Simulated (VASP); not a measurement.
**Ga₄P₃N: geometry relaxation (part 6 of 6)**

The same run, continued: Ga₄P₃N (8 atoms in the cell); Kohn-Sham DFT of a periodic cell, PBEsol, VASP PAW PBE potentials, recommended, no spin polarisation (VASP 6.6.1); cutoff 200 eV, 7×7×4 k-mesh, Gaussian smearing of 0.02 eV. 

Geometry of the input (Å; fractional positions):
```
-2.6077  2.6077  0.0000
-2.6077  -5.2155  2.6077
2.6077  2.6077  5.2155
Ga 0.0000  0.0000  0.0000
Ga 0.7500  0.5000  0.2500
Ga 0.5000  -0.0000  0.5000
Ga 0.2500  0.5000  0.7500
N  0.5625  0.1250  0.1875
P  0.3125  0.6250  0.4375
P  0.0625  0.1250  0.6875
P  0.8125  0.6250  0.9375
```

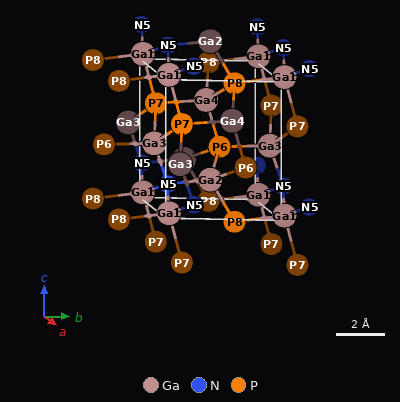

**Figure 1.** The geometry at step 30, counting from 0 (ball-and-stick view of the cell of the calculation, seen slightly off an axis; neighbours outside the cell are drawn fainter; atoms are numbered from 1 in the order of the input).

**Trajectory as extended XYZ, continued**
```
8
Lattice="-2.4558 2.4558 -0.0000 -2.4660 -4.9218 2.4416 2.4682 2.4682 4.8998" Properties=species:S:1:pos:R:3:forces:R:3 step=27 energy=-44.00969
Ga    0.0009    0.0009    0.2457    0.0071   0.0071  -0.0077
Ga   -2.2806    0.1753    2.2843    0.0083   0.0083   0.0042
Ga   -0.1191    2.3367    2.3107   -0.0039  -0.0039  -0.0021
Ga   -0.0575   -0.0575    4.9381    0.0025   0.0025   0.0014
N    -1.2077    1.2481    1.1793   -0.0003  -0.0003  -0.0041
P    -1.2517   -1.2517    3.5856   -0.0097  -0.0097   0.0097
P     1.2407    1.2407    3.6911   -0.0042  -0.0042  -0.0040
P    -1.2157    1.2401    6.2436    0.0001   0.0001   0.0027
8
Lattice="-2.4558 2.4558 -0.0000 -2.4660 -4.9218 2.4416 2.4682 2.4682 4.8998" Properties=species:S:1:pos:R:3:forces:R:3 step=28 energy=-44.00969
Ga    0.0009    0.0009    0.2457    0.0067   0.0067  -0.0074
Ga   -2.2805    0.1753    2.2843    0.0082   0.0082   0.0034
Ga   -0.1191    2.3367    2.3107   -0.0033  -0.0033  -0.0019
Ga   -0.0575   -0.0575    4.9381    0.0029   0.0029   0.0011
N    -1.2077    1.2481    1.1793   -0.0002  -0.0002  -0.0033
P    -1.2517   -1.2517    3.5856   -0.0097  -0.0097   0.0097
P     1.2407    1.2407    3.6911   -0.0044  -0.0044  -0.0042
P    -1.2157    1.2401    6.2436   -0.0003  -0.0003   0.0026
8
Lattice="-2.4559 2.4559 -0.0000 -2.4659 -4.9218 2.4413 2.4684 2.4684 4.8999" Properties=species:S:1:pos:R:3:forces:R:3 step=29 energy=-44.00972
Ga    0.0012    0.0012    0.2453    0.0011   0.0011  -0.0062
Ga   -2.2800    0.1758    2.2847    0.0011   0.0011   0.0009
Ga   -0.1193    2.3365    2.3106   -0.0034  -0.0034   0.0036
Ga   -0.0574   -0.0574    4.9381   -0.0010  -0.0010   0.0007
N    -1.2077    1.2481    1.1790   -0.0006  -0.0006  -0.0062
P    -1.2520   -1.2520    3.5857   -0.0018  -0.0018   0.0098
P     1.2407    1.2407    3.6910   -0.0021  -0.0021  -0.0039
P    -1.2153    1.2406    6.2436    0.0067   0.0067   0.0014
8
Lattice="-2.4559 2.4559 -0.0000 -2.4658 -4.9217 2.4410 2.4685 2.4685 4.9001" Properties=species:S:1:pos:R:3:forces:R:3 step=30 energy=-44.00972
Ga    0.0015    0.0015    0.2451   -0.0045  -0.0045  -0.0046
Ga   -2.2796    0.1763    2.2850   -0.0052  -0.0052  -0.0021
Ga   -0.1195    2.3364    2.3105   -0.0031  -0.0031   0.0082
Ga   -0.0572   -0.0572    4.9381   -0.0042  -0.0042   0.0002
N    -1.2078    1.2482    1.1788   -0.0002  -0.0002  -0.0074
P    -1.2522   -1.2522    3.5858    0.0049   0.0049   0.0097
P     1.2407    1.2407    3.6910    0.0000   0.0000  -0.0040
P    -1.2150    1.2410    6.2436    0.0123   0.0123  -0.0001
8
Lattice="-2.4560 2.4560 -0.0000 -2.4659 -4.9219 2.4410 2.4687 2.4687 4.9001" Properties=species:S:1:pos:R:3:forces:R:3 step=31 energy=-44.00974
Ga    0.0016    0.0016    0.2446   -0.0044  -0.0044  -0.0055
Ga   -2.2795    0.1766    2.2854   -0.0031  -0.0031  -0.0011
Ga   -0.1199    2.3361    2.3106   -0.0038  -0.0038   0.0047
Ga   -0.0574   -0.0574    4.9382   -0.0012  -0.0012   0.0033
N    -1.2079    1.2482    1.1784   -0.0016  -0.0016  -0.0048
P    -1.2525   -1.2525    3.5863    0.0062   0.0062   0.0045
P     1.2406    1.2406    3.6908   -0.0005  -0.0005  -0.0005
P    -1.2144    1.2416    6.2438    0.0083   0.0083  -0.0007
8
Lattice="-2.4561 2.4561 -0.0000 -2.4659 -4.9221 2.4410 2.4688 2.4688 4.9002" Properties=species:S:1:pos:R:3:forces:R:3 step=32 energy=-44.00975
Ga    0.0017    0.0017    0.2442   -0.0047  -0.0047  -0.0062
Ga   -2.2793    0.1768    2.2858   -0.0008  -0.0008  -0.0002
Ga   -0.1203    2.3359    2.3108   -0.0033  -0.0033   0.0021
Ga   -0.0575   -0.0575    4.9383    0.0017   0.0017   0.0059
N    -1.2080    1.2482    1.1780   -0.0031  -0.0031  -0.0016
P    -1.2528   -1.2528    3.5868    0.0073   0.0073  -0.0012
P     1.2406    1.2406    3.6906   -0.0010  -0.0010   0.0028
P    -1.2139    1.2422    6.2439    0.0039   0.0039  -0.0017
8
Lattice="-2.4559 2.4559 -0.0000 -2.4659 -4.9218 2.4409 2.4686 2.4686 4.8997" Properties=species:S:1:pos:R:3:forces:R:3 step=33 energy=-44.00976
Ga    0.0017    0.0017    0.2437   -0.0024  -0.0024  -0.0066
Ga   -2.2790    0.1769    2.2859    0.0022   0.0022  -0.0005
Ga   -0.1206    2.3353    2.3106   -0.0013  -0.0013  -0.0026
Ga   -0.0577   -0.0577    4.9380    0.0042   0.0042   0.0054
N    -1.2079    1.2479    1.1775   -0.0035  -0.0035   0.0003
P    -1.2528   -1.2528    3.5869    0.0043   0.0043  -0.0023
P     1.2404    1.2404    3.6901   -0.0017  -0.0017   0.0046
P    -1.2134    1.2425    6.2433   -0.0019  -0.0019   0.0016
```

**Results in brief**

```csv
quantity,value
outcome,converged
space group (tolerance 0.01 Å),Cm (8)
electrons treated,72
free energy,−44.0098 eV
gap on the k-point mesh,none (metallic)
pressure,0.06 GPa
final volume,118.49 Å³
largest force (length of the vector) at the end,0.008 eV/Å
final cell,"a = 3.473 Å, b = 6.022 Å, c = 6.016 Å, α = 99.98°, β = 90.00°, γ = 106.76°"
wall time,10 min (CPU time 20 min)
peak memory,0.18 GiB
```

**Notes**

The volume changed by more than 5 % on the plane waves of the start, so the result carries a basis error; a second relaxation from the end is advised.

Hardware used: 2 MPI ranks of Intel Xeon Platinum 8488C (Sapphire Rapids). The host was shared with other jobs.

Follow-up:

A setting needs another look in the VASP run above. ENCUT = 200 eV lies below the default cutoff (ENMAX) of the N potential. An incomplete basis shows most in the stress, where it acts as a false pressure (Pulay stress), and so also in a relaxed cell. The usual choice for stresses is about 1.3 times the largest ENMAX.

So the calculation was run again with this line in the INCAR, and nothing else changed:

```
ENCUT = 520
```

|  | first run | second run |
| --- | --- | --- |
| relaxed volume per atom (Å³) | 14.81 | 17.63 |
| relaxed length of the first cell vector (Å) | 3.473 | 3.686 |
| relaxed length of the second cell vector (Å) | 6.022 | 6.370 |
| relaxed length of the third cell vector (Å) | 6.016 | 6.381 |

With the change the relaxed volume per atom grows by 2.82 Å³ (19 %). As far as this setting goes, the second run's values are the better ones. The other settings and the input cell are as before, and weren't tested.

Both runs used VASP 6.6.1, the later one in a build with local bug fixes that don't change this comparison. The second took 27 min on one core of an Intel Xeon 6975P-C, on a shared host.

Command line:

```sh
cat potpaw_PBE.64/Ga_d/POTCAR potpaw_PBE.64/N/POTCAR potpaw_PBE.64/P/POTCAR > POTCAR
mpirun -np 2 vasp_std > vasp.out
```
